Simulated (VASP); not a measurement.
## Potential calculation of AlGaAs₂ (part 2 of 2)

Continued. System: AlGaAs₂ (interface cell, 8 atoms in the cell). Method: Kohn-Sham DFT of a periodic cell, LDA, VASP PAW LDA potentials, recommended, no spin polarisation (VASP 6.6.1); cutoff 220 eV, 3×2×2 k-mesh, Gaussian smearing of 0.05 eV. 

Geometry of the input (Å; fractional positions):
```
4.0397  0.0000  0.0000
0.0000  5.7130  0.0000
0.0000  0.0000  8.0798
Al 0.0000  0.0000  0.0000
Al 0.5000  0.5000  0.2464
As -0.0000  0.2500  0.2464
As 0.5000  0.7500  0.0000
As -0.0000  0.2500  0.7464
As 0.5000  0.7500  0.4928
Ga -0.0000  0.0000  0.4928
Ga 0.5000  0.5000  0.7464
```

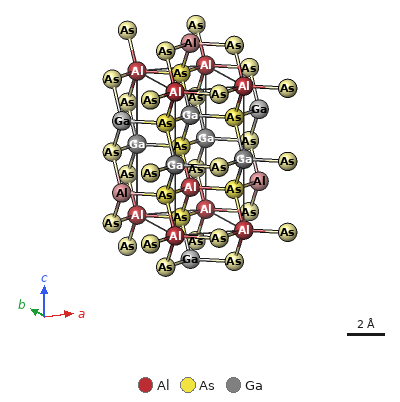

Figure 1. The structure (ball-and-stick view of the cell of the calculation, seen slightly off an axis; neighbours outside the cell are drawn fainter).

Parts of OUTCAR, continued
```
 k-point     1 :       0.0000    0.0000    0.0000
  band No.  band energies     occupation
      1     -11.4374      2.00000
      2     -11.4244      2.00000
      3     -11.3951      2.00000
      4     -11.3929      2.00000
      5     -11.3739      2.00000
      6     -11.3728      2.00000
      7     -11.3543      2.00000
      8     -11.3349      2.00000
      9     -11.3338      2.00000
     10     -11.3158      2.00000
     11      -8.6034      2.00000
     12      -7.1895      2.00000
     13      -7.1687      2.00000
     14      -6.4737      2.00000
     15      -2.6318      2.00000
     16      -1.5379      2.00000
     17      -1.3784      2.00000
     18       0.4857      2.00000
     19       0.4956      2.00000
     20       1.1992      2.00000
     21       1.2004      2.00000
     22       2.5152      2.00000
     23       2.5317      2.00000
     24       3.5322      2.00000
     25       3.5558      2.00000
     26       3.5576      2.00000
     27       4.3984      0.00000
     28       4.8936      0.00000
     29       5.3424      0.00000
     30       6.4978      0.00000
     31       6.5165      0.00000

 k-point     2 :       0.3333    0.0000    0.0000
  band No.  band energies     occupation
      1     -11.4503      2.00000
      2     -11.4360      2.00000
      3     -11.4080      2.00000
      4     -11.3865      2.00000
      5     -11.3798      2.00000
      6     -11.3694      2.00000
      7     -11.3502      2.00000
      8     -11.3462      2.00000
      9     -11.3311      2.00000
     10     -11.3284      2.00000
     11      -7.8845      2.00000
     12      -6.7576      2.00000
     13      -6.6873      2.00000
     14      -6.5616      2.00000
     15      -2.6161      2.00000
     16      -2.2010      2.00000
     17      -1.6725      2.00000
     18      -0.1223      2.00000
     19      -0.0996      2.00000
     20       0.9962      2.00000
     21       1.0036      2.00000
     22       1.1833      2.00000
     23       1.1886      2.00000
     24       1.7137      2.00000
     25       1.8602      2.00000
     26       3.1307      2.00000
     27       5.3985      0.00000
     28       5.5028      0.00000
     29       5.7566      0.00000
     30       5.8711      0.00000
     31       6.2912      0.00000

 k-point     3 :       0.0000    0.5000    0.0000
  band No.  band energies     occupation
      1     -11.4457      2.00000
      2     -11.4383      2.00000
      3     -11.3951      2.00000
      4     -11.3911      2.00000
      5     -11.3881      2.00000
      6     -11.3723      2.00000
      7     -11.3551      2.00000
      8     -11.3393      2.00000
      9     -11.3333      2.00000
     10     -11.3167      2.00000
     11      -7.8072      2.00000
     12      -7.7854      2.00000
     13      -7.0776      2.00000
     14      -7.0695      2.00000
     15      -2.5024      2.00000
     16      -2.4928      2.00000
     17      -0.1132      2.00000
     18      -0.1070      2.00000
     19       2.0599      2.00000
     20       2.0722      2.00000
     21       2.0762      2.00000
     22       2.0789      2.00000
     23       2.6014      2.00000
     24       2.6058      2.00000
     25       2.6137      2.00000
     26       2.6249      2.00000
     27       4.7334      0.00000
     28       4.7843      0.00000
     29       5.7836      0.00000
     30       5.8118      0.00000
     31       6.9016      0.00000

 k-point     4 :       0.3333    0.5000    0.0000
  band No.  band energies     occupation
      1     -11.4480      2.00000
      2     -11.4409      2.00000
      3     -11.4092      2.00000
      4     -11.3887      2.00000
      5     -11.3832      2.00000
      6     -11.3717      2.00000
      7     -11.3513      2.00000
      8     -11.3435      2.00000
      9     -11.3347      2.00000
     10     -11.3263      2.00000
     11      -7.3142      2.00000
     12      -7.2938      2.00000
     13      -6.6271      2.00000
     14      -6.6181      2.00000
     15      -2.4555      2.00000
     16      -2.4309      2.00000
     17      -1.6784      2.00000
     18      -1.6567      2.00000
     19       0.2075      2.00000
     20       0.2129      2.00000
     21       1.3633      2.00000
     22       1.3689      2.00000
     23       2.2436      2.00000
     24       2.2449      2.00000
     25       2.4548      2.00000
     26       2.4566      2.00000
     27       5.4519      0.00000
     28       5.4793      0.00000
     29       7.2755      0.00000
     30       7.2942      0.00000
     31       7.7407      0.00000

 k-point     5 :       0.0000    0.0000    0.5000
  band No.  band energies     occupation
      1     -11.4402      2.00000
      2     -11.4264      2.00000
      3     -11.3983      2.00000
      4     -11.3884      2.00000
      5     -11.3768      2.00000
      6     -11.3716      2.00000
      7     -11.3540      2.00000
      8     -11.3354      2.00000
      9     -11.3352      2.00000
     10     -11.3176      2.00000
     11      -8.2658      2.00000
     12      -8.0988      2.00000
     13      -6.5412      2.00000
     14      -6.4812      2.00000
     15      -2.6309      2.00000
     16      -1.9953      2.00000
     17      -0.0440      2.00000
     18       0.0635      2.00000
     19       0.4557      2.00000
     20       1.0392      2.00000
     21       1.5404      2.00000
     22       1.6283      2.00000
     23       2.2917      2.00000
     24       2.4306      2.00000
     25       3.2429      2.00000
     26       3.4327      2.00000
     27       5.4396      0.00000
     28       5.5793      0.00000
     29       5.9036      0.00000
     30       6.3896      0.00000
     31       7.5081      0.00000

 k-point     6 :       0.3333    0.0000    0.5000
  band No.  band energies     occupation
      1     -11.4509      2.00000
      2     -11.4407      2.00000
      3     -11.4136      2.00000
      4     -11.3924      2.00000
      5     -11.3804      2.00000
      6     -11.3713      2.00000
      7     -11.3511      2.00000
      8     -11.3430      2.00000
      9     -11.3325      2.00000
     10     -11.3230      2.00000
     11      -7.5557      2.00000
     12      -7.4534      2.00000
     13      -6.5293      2.00000
     14      -6.4169      2.00000
     15      -2.6575      2.00000
     16      -1.9758      2.00000
     17      -0.9421      2.00000
     18      -0.4665      2.00000
     19       0.2197      2.00000
     20       0.3319      2.00000
     21       0.7096      2.00000
     22       0.7693      2.00000
     23       1.6586      2.00000
     24       1.7895      2.00000
     25       1.8326      2.00000
     26       1.8796      2.00000
     27       5.4816      0.00000
     28       5.6633      0.00000
     29       6.4656      0.00000
     30       6.8834      0.00000
     31       7.4140      0.00000

 k-point     7 :       0.0000    0.5000    0.5000
  band No.  band energies     occupation
      1     -11.4376      2.00000
      2     -11.4272      2.00000
      3     -11.3974      2.00000
      4     -11.3869      2.00000
      5     -11.3840      2.00000
      6     -11.3675      2.00000
      7     -11.3607      2.00000
      8     -11.3444      2.00000
      9     -11.3361      2.00000
     10     -11.3188      2.00000
     11      -7.6101      2.00000
     12      -7.5464      2.00000
     13      -7.4005      2.00000
     14      -7.3487      2.00000
     15      -1.6488      2.00000
     16      -1.6104      2.00000
     17      -1.0578      2.00000
     18      -1.0256      2.00000
     19       1.8720      2.00000
     20       1.9413      2.00000
     21       2.1032      2.00000
     22       2.1763      2.00000
     23       2.2063      2.00000
     24       2.2488      2.00000
     25       2.3978      2.00000
     26       2.4351      2.00000
     27       5.7051      0.00000
     28       5.7305      0.00000
     29       6.2554      0.00000
     30       6.2675      0.00000
     31       7.6916      0.00000

 k-point     8 :       0.3333    0.5000    0.5000
  band No.  band energies     occupation
      1     -11.4457      2.00000
      2     -11.4389      2.00000
      3     -11.4072      2.00000
      4     -11.3884      2.00000
      5     -11.3826      2.00000
      6     -11.3713      2.00000
      7     -11.3522      2.00000
      8     -11.3374      2.00000
      9     -11.3353      2.00000
     10     -11.3196      2.00000
     11      -7.1166      2.00000
     12      -7.0444      2.00000
     13      -6.9534      2.00000
     14      -6.8913      2.00000
     15      -2.2217      2.00000
     16      -2.1850      2.00000
     17      -1.4862      2.00000
     18      -1.4478      2.00000
     19       0.3511      2.00000
     20       0.3848      2.00000
     21       0.4751      2.00000
     22       0.5109      2.00000
     23       2.2343      2.00000
     24       2.2705      2.00000
     25       2.3014      2.00000
     26       2.3405      2.00000
     27       6.1608      0.00000
     28       6.1899      0.00000
     29       6.6589      0.00000
     30       6.6854      0.00000
     31       8.3828      0.00000

------------------------ aborting loop because EDIFF is reached ----------------------------------------

  FORCE on cell =-STRESS in cart. coord.  units (eV):
  Direction    XX          YY          ZZ          XY          YZ          ZX
  --------------------------------------------------------------------------------------
  -------------------------------------------------------------------------------------
  Total       -9.4718180    -12.5646022    -10.7010373      0.0000000      0.0029886      0.0000000
  in kB      -81.3820862   -107.9553624    -91.9435681      0.0000000      0.0256784      0.0000000
  external PRESSURE =     -93.7603389 kB  Pullay stress =       0.0000000 kB

 VOLUME and BASIS-vectors are now :
 -----------------------------------------------------------------------------
  energy-cutoff  :      220.00
  volume of cell :      186.47
      direct lattice vectors                 reciprocal lattice vectors
     4.039695278  0.000000000  0.000000000     0.247543424  0.000000000  0.000000000
     0.000000000  5.712991850  0.000000000     0.000000000  0.175039634  0.000000000
     0.000000000  0.000000000  8.079842499     0.000000000  0.000000000  0.123764789

 POSITION                                       TOTAL-FORCE (eV/Angst)
 -----------------------------------------------------------------------------------
      0.00000      0.00000      0.00000         0.000000     -0.032107     -0.247397
      2.01985      2.85650      1.99103         0.000000     -0.144643      0.014659
      0.00000      1.42825      1.99103         0.000000      0.142322      0.043373
      2.01985      4.28474      0.00000         0.000000      0.016018     -0.300693
      0.00000      1.42825      6.03095         0.000000     -0.124132     -0.047705
      2.01985      4.28474      3.98207         0.000000      0.013292      0.336595
      0.00000      0.00000      3.98207         0.000000      0.014756      0.248272
      2.01985      2.85650      6.03095         0.000000      0.114494     -0.047103
 -----------------------------------------------------------------------------------
    total drift:                               -0.000000      0.000333      0.002116

  FREE ENERGIE OF THE ION-ELECTRON SYSTEM (eV)
  ---------------------------------------------------
  free  energy   TOTEN  =       -39.4043855253 eV

  energy  without entropy=      -39.4043855253  energy(sigma->0) =      -39.40438553
```

CONTCAR
```
AlGaAs2
   1.00000000000000
     4.0396952779999999    0.0000000000000000    0.0000000000000000
     0.0000000000000000    5.7129918499999999    0.0000000000000000
     0.0000000000000000    0.0000000000000000    8.0798424985999997
  Al              As              Ga
     2     4     2
Direct
     0.0000000000000000    0.0000000000000000    0.0000000000000000
     0.5000000000000000    0.5000000000000000    0.2464198218999982
     0.0000000000000000    0.2500000000000000    0.2464198218999982
     0.5000000000000000    0.7500000000000000    0.0000000000000000
     0.0000000000000000    0.2500000000000000    0.7464198218999982
     0.5000000000000000    0.7500000000000000    0.4928396438999982
     0.0000000000000000    0.0000000000000000    0.4928396438999982
     0.5000000000000000    0.5000000000000000    0.7464198218999982

  0.00000000E+00  0.00000000E+00  0.00000000E+00
  0.00000000E+00  0.00000000E+00  0.00000000E+00
  0.00000000E+00  0.00000000E+00  0.00000000E+00
  0.00000000E+00  0.00000000E+00  0.00000000E+00
  0.00000000E+00  0.00000000E+00  0.00000000E+00
  0.00000000E+00  0.00000000E+00  0.00000000E+00
  0.00000000E+00  0.00000000E+00  0.00000000E+00
  0.00000000E+00  0.00000000E+00  0.00000000E+00
```

Summary

- outcome: converged
- electrons treated: 52
- free energy: −39.4044 eV
- Fermi energy of the self-consistent step: 3.779 eV
- gap on the k-point mesh: 0.84 eV
- largest force (length of the vector): 0.337 eV/Å
- hardware: 2 threads of Intel Xeon @ 2.50GHz (Skylake/Cascade Lake), 64 GiB of memory available, shared host
- wall time: 7.4 s (CPU time 14 s)
- peak memory: 0.13 GiB

A closer look at the VASP input:

A setting needs another look in the VASP run above. ENCUT = 220 eV lies below the default cutoff (ENMAX) of the Ga_d potential. An incomplete basis shows most in the stress, where it acts as a false pressure (Pulay stress), and so also in a relaxed cell. The usual choice for stresses is about 1.3 times the largest ENMAX.

So the calculation was run again with this line in the INCAR, all else as before:

```
ENCUT = 380
```

|  | first run | second run |
| --- | --- | --- |
| pressure (GPa) | -9.38 | -3.07 |
| gap on the k mesh (eV) | 0.84 | 0.85 |
| largest force on an atom (eV/Å) | 0.337 | 0.326 |

With the change the pressure rises by 6.31 GPa. As far as this setting goes, the second run's values are the better ones. The other settings and the input cell are as before, and weren't tested.

Both runs used VASP 6.6.1, the later one in a build with local bug fixes that don't change this comparison. The second took 19 s on one core of an Intel Xeon 6975P-C, on a shared host.

The calculation was launched with:

```sh
cat potpaw_LDA.64/Al/POTCAR potpaw_LDA.64/As/POTCAR potpaw_LDA.64/Ga_d/POTCAR > POTCAR
mpirun -np 2 vasp_std > vasp.out
```
